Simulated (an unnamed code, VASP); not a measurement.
# Cross-check of Co2TeS between VASP and the unnamed code

Aim: how closely do two programs agree when they are given the same cell, functional and k mesh? The cell is invented: As first built, before any earlier steps moved the atoms: it takes the Mg2TeS structure with some of its atoms replaced by other elements, volume scaled by an estimate. It may not be a known or stable phase. The cell comes out of earlier VASP steps on this material, which relaxed, scaled or displaced it; both programs get it as it stands.

Calculated with the unnamed code; plane waves, with VASP 6.6.1 beside it; band structure at RPBE and single point at RPBE.

**1. The structure**

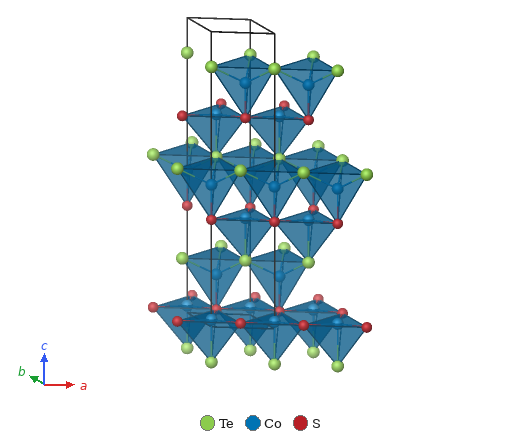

The starting structure, seen slightly off an axis (tellurium green, cobalt blue, sulfur red). 2×1×1 cells are drawn. This picture shows the conventional cell, with its axes. Bonds to atoms that aren't drawn are left out. Some periodic images of atoms are drawn too.

**2. VASP: band structure, RPBE**

The same path points are solved in both programs, so levels can be compared one by one.

Lines of VASP's logs that name or quote its potential files are left out.

The input, INCAR:

```
SYSTEM = Co2TeS
PREC = Accurate
ENCUT = 400
EDIFF = 1E-06
NELM = 100
ISMEAR = -1
SIGMA = 0.05
LREAL = .FALSE.
ALGO = Normal
GGA = RP
NBANDS = 31
ISPIN = 2
MAGMOM = -0.026 0.566 0.481 0.041
LMAXMIX = 4
LORBIT = 11
LWAVE = .FALSE.
LCHARG = .FALSE.
KPAR = 2
```

The input, POSCAR:

```
Co2TeS
1.0
    1.8784615242      1.0845302393      5.9772850919
   -1.8784615242      1.0845302393      5.9772850919
    0.0000000000     -2.1690604786      5.9772850919
Te Co S
1 2 1
Direct
    0.8809363647      0.8809363647      0.8809363647
    0.0239557777      0.0239557777      0.0239557777
    0.4817333976      0.4817333976      0.4817333976
    0.3633771300      0.3633771300      0.3633771300
```

The input, KPOINTS:

```
Automatic mesh
0
Gamma
7 7 7
0 0 0
```

The input, KPOINTS_OPT:

```
Line mode
16
Line-mode
Reciprocal
  0.00000000   0.00000000   0.00000000 GAMMA
  0.50000000   0.00000000   0.00000000 L

  0.50000000   0.00000000   0.00000000 L
  0.50000000   0.18861412  -0.18861412 B1

  0.81138588   0.50000000   0.18861412 B
  0.50000000   0.50000000   0.50000000 Z

  0.50000000   0.50000000   0.50000000 Z
  0.00000000   0.00000000   0.00000000 GAMMA

  0.00000000   0.00000000   0.00000000 GAMMA
  0.34430706   0.00000000  -0.34430706 X

  0.65569294   0.34430706   0.00000000 Q
  0.50000000   0.50000000   0.00000000 F

  0.50000000   0.50000000   0.00000000 F
  0.65569294   0.65569294   0.18861412 P1

  0.65569294   0.65569294   0.18861412 P1
  0.50000000   0.50000000   0.50000000 Z

  0.50000000   0.00000000   0.00000000 L
  0.81138588   0.34430706   0.34430706 P
```

Potentials, in the order of the species: Te, Co and S (PBE family, release 64).

Launch:

```sh
> mpirun -np 2 vasp_std
```

Numbers of over 12 decimals in the logs are rounded to 6 here.

The log of the run:

```text
[banner, memory and clock lines left out]
running    2 mpi-ranks, on    1 nodes
 distrk:  each k-point on    1 cores,    2 groups
 distr:  one band on    1 cores,    1 groups

 POSCAR found type information on POSCAR TeCoS
 POSCAR found :  3 types and       4 ions
|                                                                             |
|               ----> ADVICE to this user running VASP <----                  |
|                                                                             |
|     You enforced a specific xc type in the INCAR file but a different       |
|     [... a line on the potential file left out ...]
|     I HOPE YOU KNOW WHAT YOU ARE DOING!                                     |
|                                                                             |

 LDA part: xc-table for (Slater+PW92), standard interpolation
 POSCAR, INCAR and KPOINTS ok, starting setup
 FFT: planning ... GRIDC
 FFT: planning ... GRID_SOFT
 FFT: planning ... GRID
 WAVECAR not read
 entering main loop
       N       E                     dE             d eps       ncg     rms          rms(c)
DAV:   1     0.172237510140E+03    0.17224E+03   -0.94101E+03  5456   0.774E+02
DAV:   2    -0.716774336088E+01   -0.17941E+03   -0.16227E+03  5743   0.209E+02
DAV:   3    -0.215976303706E+02   -0.14430E+02   -0.13897E+02  6705   0.679E+01
DAV:   4    -0.219634630511E+02   -0.36583E+00   -0.36510E+00  6409   0.110E+01
DAV:   5    -0.219756340940E+02   -0.12171E-01   -0.12170E-01  7449   0.201E+00    0.160E+01
DAV:   6    -0.254734242297E+02   -0.34978E+01   -0.19257E+01  6580   0.685E+01    0.224E+01
DAV:   7    -0.203547017150E+02    0.51187E+01   -0.11516E+01  7068   0.650E+01    0.905E+00
DAV:   8    -0.219905318979E+02   -0.16358E+01   -0.10774E+01  7138   0.401E+01    0.187E+01
DAV:   9    -0.201068795835E+02    0.18837E+01   -0.76762E+00  7182   0.264E+01    0.212E+00
DAV:  10    -0.201197696324E+02   -0.12890E-01   -0.15807E-01  6611   0.275E+00    0.934E-01
DAV:  11    -0.201211179686E+02   -0.13483E-02   -0.86442E-03  8422   0.848E-01    0.557E-01
DAV:  12    -0.201234066746E+02   -0.22887E-02   -0.25076E-03  7401   0.617E-01    0.250E-01
DAV:  13    -0.201242254368E+02   -0.81876E-03   -0.17122E-03  8109   0.437E-01    0.824E-02
DAV:  14    -0.201243236706E+02   -0.98234E-04   -0.35943E-04  6475   0.146E-01    0.564E-02
DAV:  15    -0.201243471583E+02   -0.23488E-04   -0.27227E-05  7287   0.502E-02    0.340E-02
DAV:  16    -0.201243565630E+02   -0.94047E-05   -0.14618E-05  7006   0.419E-02    0.168E-02
DAV:  17    -0.201243606042E+02   -0.40412E-05   -0.86883E-06  6766   0.307E-02    0.661E-03
DAV:  18    -0.201243616649E+02   -0.10607E-05   -0.19544E-06  5155   0.143E-02    0.339E-03
DAV:  19    -0.201243619075E+02   -0.24257E-06   -0.94089E-07  3664   0.779E-03
   1 F= -.20124362E+02 E0= -.20110664E+02  d E =-.273966E-01  mag=     1.0710
 Start KPOINTS_OPT (optional k-point list driver)
k-point batch [1-44\144]
       N       E                     dE             ncg
DAV:   1     0.129923010622E+05   -0.16916E+05     5456
DAV:   2     0.522079244186E+04   -0.77715E+04     5778
DAV:   3     0.461570438664E+04   -0.60509E+03     6641
DAV:   4     0.460112741192E+04   -0.14577E+02     6454
DAV:   5     0.460066581638E+04   -0.46160E+00     7631
DAV:   6     0.460064761693E+04   -0.18199E-01     7094
DAV:   7     0.460064727132E+04   -0.34560E-03     7876
DAV:   8     0.460064726913E+04   -0.21891E-05     4560
DAV:   9     0.460064726866E+04   -0.47321E-06     4352
[...]
k-point batch [133-144\144]
       N       E                     dE             ncg
DAV:   1     0.263841893661E+05   -0.70676E+04     1488
DAV:   2     0.242462764098E+05   -0.21379E+04     1551
DAV:   3     0.240792762481E+05   -0.16700E+03     1846
DAV:   4     0.240753053539E+05   -0.39709E+01     1779
DAV:   5     0.240751738838E+05   -0.13147E+00     2037
DAV:   6     0.240751678253E+05   -0.60584E-02     1979
DAV:   7     0.240751677411E+05   -0.84209E-04     2091
DAV:   8     0.240751677405E+05   -0.62443E-06     1403
```

From OUTCAR (step 2):

```text
ion  position               nearest neighbor table
   1  0.881  0.881  0.881-   3 2.47   3 2.47   3 2.47   2 2.56
   2  0.024  0.024  0.024-   4 2.17   4 2.17   4 2.17   1 2.56   3 3.11   3 3.11   3 3.11
   3  0.482  0.482  0.482-   4 2.12   1 2.47   1 2.47   1 2.47   2 3.11   2 3.11   2 3.11
   4  0.363  0.363  0.363-   3 2.12   2 2.17   2 2.17   2 2.17

  LATTYP: Found a trigonal (rhomboedric) cell.
 ALAT       =     6.3586760106
 COS(alpha) =     0.8254574931

 Subroutine GETGRP returns: Found  6 space group operations
 (whereof  6 operations were pure point group operations)

The static configuration has the point symmetry C_3v.

 Found     44 irreducible k-points:

   k-points           NKPTS =     44   k-points in BZ     NKDIM =     44   number of bands    NBANDS=     31

   dimension x,y,z NGX =    42 NGY =   42 NGZ =   42
   dimension x,y,z NGXF=    84 NGYF=   84 NGZF=   84

   ENCUT  =  400.0 eV  29.40 Ry    5.42 a.u.  10.37 10.37 10.37*2*pi/ulx,y,z

   NELECT =      30.0000    total number of electrons

 k-points in reciprocal lattice and weights: Automatic mesh
   0.00000000  0.00000000  0.00000000       0.003
   0.14285714 -0.00000000 -0.00000000       0.017
   0.28571429 -0.00000000 -0.00000000       0.017
   0.42857143  0.00000000 -0.00000000       0.017
   0.14285714  0.14285714 -0.00000000       0.017
   0.28571429  0.14285714 -0.00000000       0.035
   0.42857143  0.14285714 -0.00000000       0.035
  -0.42857143  0.14285714 -0.00000000       0.035
  -0.28571429  0.14285714  0.00000000       0.035
[...]
0.42857143  0.42857143  0.42857143       0.006
  -0.42857143  0.42857143  0.42857143       0.017

 average (electrostatic) potential at core
       1 -87.6801       2 -81.0889       3 -81.0375       4 -85.2132

 E-fermi :   7.4949

 spin component 1
 k-point     1 :       0.0000    0.0000    0.0000
  band No.  band energies     occupation
    ...
      9       5.8004      1.00000
     10       5.9748      1.00000
     11       5.9748      1.00000
     12       6.0678      1.00000
     13       6.0678      1.00000
     14       8.4967      0.00000
     15       8.4967      0.00000
     16       8.6821      0.00000
     17       9.8106      0.00000
     18       9.8106      0.00000
    ...

 k-point     2 :       0.1429   -0.0000   -0.0000
  band No.  band energies     occupation
    ...
     10       5.8663      1.00000
     11       5.8827      1.00000
     12       6.1178      1.00000
     13       6.1874      1.00000
     14       7.4598      0.66881
     15       8.2033      0.00000
     16       8.7148      0.00000
     17       8.9432      0.00000
     18       9.2610      0.00000
     19      11.7403      0.00000
    ...

 k-point     3 :       0.2857   -0.0000   -0.0000
  band No.  band energies     occupation
    ...
     10       5.6901      1.00000
     11       5.7894      1.00000
     12       6.1816      1.00000
     13       6.2950      1.00000
     14       6.6516      1.00000
     15       7.5233      0.36148
     16       7.5683      0.18710
     17       8.4283      0.00000
     18       8.4560      0.00000
     19      12.2172      0.00000
    ...

 k-point     4 :       0.4286    0.0000   -0.0000
  band No.  band energies     occupation
    ...
     12       6.0991      1.00000
     13       6.2344      1.00000
     14       6.4555      1.00000
     15       6.9791      0.99997
     16       7.1542      0.99890
     17       7.7359      0.00801
     18       8.0087      0.00003
     19      12.1106      0.00000
     20      12.5650      0.00000
     21      13.7371      0.00000
    ...

 k-point     5 :       0.1429    0.1429   -0.0000
  band No.  band energies     occupation
    ...
      9       5.7345      1.00000
     10       5.8896      1.00000
     11       5.8913      1.00000
     12       6.1259      1.00000
     13       6.1342      1.00000
     14       7.5778      0.15994
     15       8.0704      0.00001
     16       8.4734      0.00000
     17       9.0511      0.00000
     18       9.4514      0.00000
    ...

 k-point     6 :       0.2857    0.1429   -0.0000
  band No.  band energies     occupation
    ...
     10       5.8068      1.00000
     11       5.8547      1.00000
     12       6.0893      1.00000
     13       6.2796      1.00000
     14       6.8403      1.00000
     15       7.5566      0.22536
     16       7.7348      0.00817
     17       8.3439      0.00000
     18       8.9399      0.00000
     19      12.5707      0.00000
    ...

  Total       -0.0307893     -0.0307893     -0.0449833      0.0000000      0.0000000      0.0000000
  in kB       -0.6751672     -0.6751671     -0.9864223      0.0000000      0.0000000      0.0000000
  external PRESSURE =      -0.7789189 kB  Pullay stress =       0.0000000 kB

  energy-cutoff  :      400.00
  volume of cell :       73.06
      direct lattice vectors                 reciprocal lattice vectors
     1.878461524  1.084530239  5.977285092     0.266175268  0.153676367  0.055766678
    -1.878461524  1.084530239  5.977285092    -0.266175268  0.153676367  0.055766678
     0.000000000 -2.169060479  5.977285092     0.000000000 -0.307352733  0.055766678

 POSITION                                       TOTAL-FORCE (eV/Angst)
 -----------------------------------------------------------------------------------
      0.00000      0.00000     15.79682         0.000000      0.000000     -0.000444
      0.00000      0.00000      0.42957         0.000000      0.000000      0.004200
      0.00000      0.00000      8.63837         0.000000      0.000000     -0.009692
      0.00000      0.00000      6.51603         0.000000      0.000000      0.005936
 -----------------------------------------------------------------------------------
    total drift:                               -0.000000     -0.000003      0.000009

  FREE ENERGIE OF THE ION-ELECTRON SYSTEM (eV)
  ---------------------------------------------------
  free  energy   TOTEN  =       -20.1243619075 eV

  energy  without entropy=      -20.0969653187  energy(sigma->0) =      -20.11066361

 total charge
# of ion       s       p       d       tot
------------------------------------------
    1        1.363   1.935   0.095   3.393
    2        0.408   0.467   7.426   8.302
    3        0.421   0.448   7.448   8.317
    4        1.329   2.372   0.000   3.701
--------------------------------------------------
tot          3.521   5.223  14.969  23.713

 magnetization (x)
# of ion       s       p       d       tot
------------------------------------------
    1        0.009  -0.034  -0.002  -0.026
    2        0.007   0.005   0.555   0.567
    3        0.015   0.009   0.457   0.480
    4        0.003   0.038   0.000   0.041
--------------------------------------------------
tot          0.034   0.018   1.010   1.062

[... 6 further parts left out ...]
```

The run ends at a pressure of -0.08 GPa, with forces up to 0.0097 eV/Å.

**Rerun: LASPH was left off**

The input of VASP's band run in step 2 doesn't set LASPH, which is off by default. Inside the PAW spheres, exchange and correlation then miss part of what the density's non-spherical shape contributes. That usually matters most for d and f shells, such as those of Co, and VASP doesn't warn of it.

The rerun turns LASPH on. Its thresholds are tighter too, and the first input is also run with tightened thresholds, to tell their effect from the setting's. Changes to INCAR:

```diff
-EDIFF = 1E-06
+EDIFF = 1E-08
-NELM = 100
+NELM = 300
-KPAR = 2
+KPAR = 4
+LASPH = .TRUE.
```

KPAR shares the k points among the ranks. Started by `mpirun -np 4 vasp_std`, it ends with:

```text
DAV:  19    -0.201520629833E+02   -0.31307E-06   -0.19564E-06  8342   0.139E-02    0.276E-03
DAV:  20    -0.201520630780E+02   -0.94735E-07   -0.47450E-07  8359   0.658E-03    0.125E-03
DAV:  21    -0.201520630818E+02   -0.38108E-08   -0.59623E-08  6798   0.176E-03
   1 F= -.20152063E+02 E0= -.20139823E+02  d E =-.244798E-01  mag=     1.0960
```

Before and after:

| run | LASPH | pressure (GPa) | largest force (eV/Å) |
| --- | --- | --- | --- |
| first run | off | -0.08 | 0.010 |
| tighter thresholds | off | -0.08 | 0.010 |
| rerun | on | 0.02 | 0.044 |

The first run was on 2 MPI ranks of AMD EPYC 7R43 (Zen 3), shared host. The new runs used another build of VASP 6.6.1, on 4 MPI ranks of AMD EPYC (Zen 4) in a virtual machine, shared host.

The largest force goes from 0.010 to 0.044 eV/Å. Single force components change by up to 0.044 eV/Å. These values supersede the first ones. Other numbers and conclusions above still rest on the first settings, and may be off too.

[end of part 1 of 3]

[Lines on the potential files, build, host, timing and source positions are cut from VASP's logs without a mark.]

[Logs are printed without paths, hosts, clocks, repeated set-up lines and the standing remarks that a program may print on its own settings, such as how far it seeks lower states.]

[Hosts, paths, dates, database ids (printed as entryN), source tags and the programs' standing remarks are cut or masked in the printed files.]
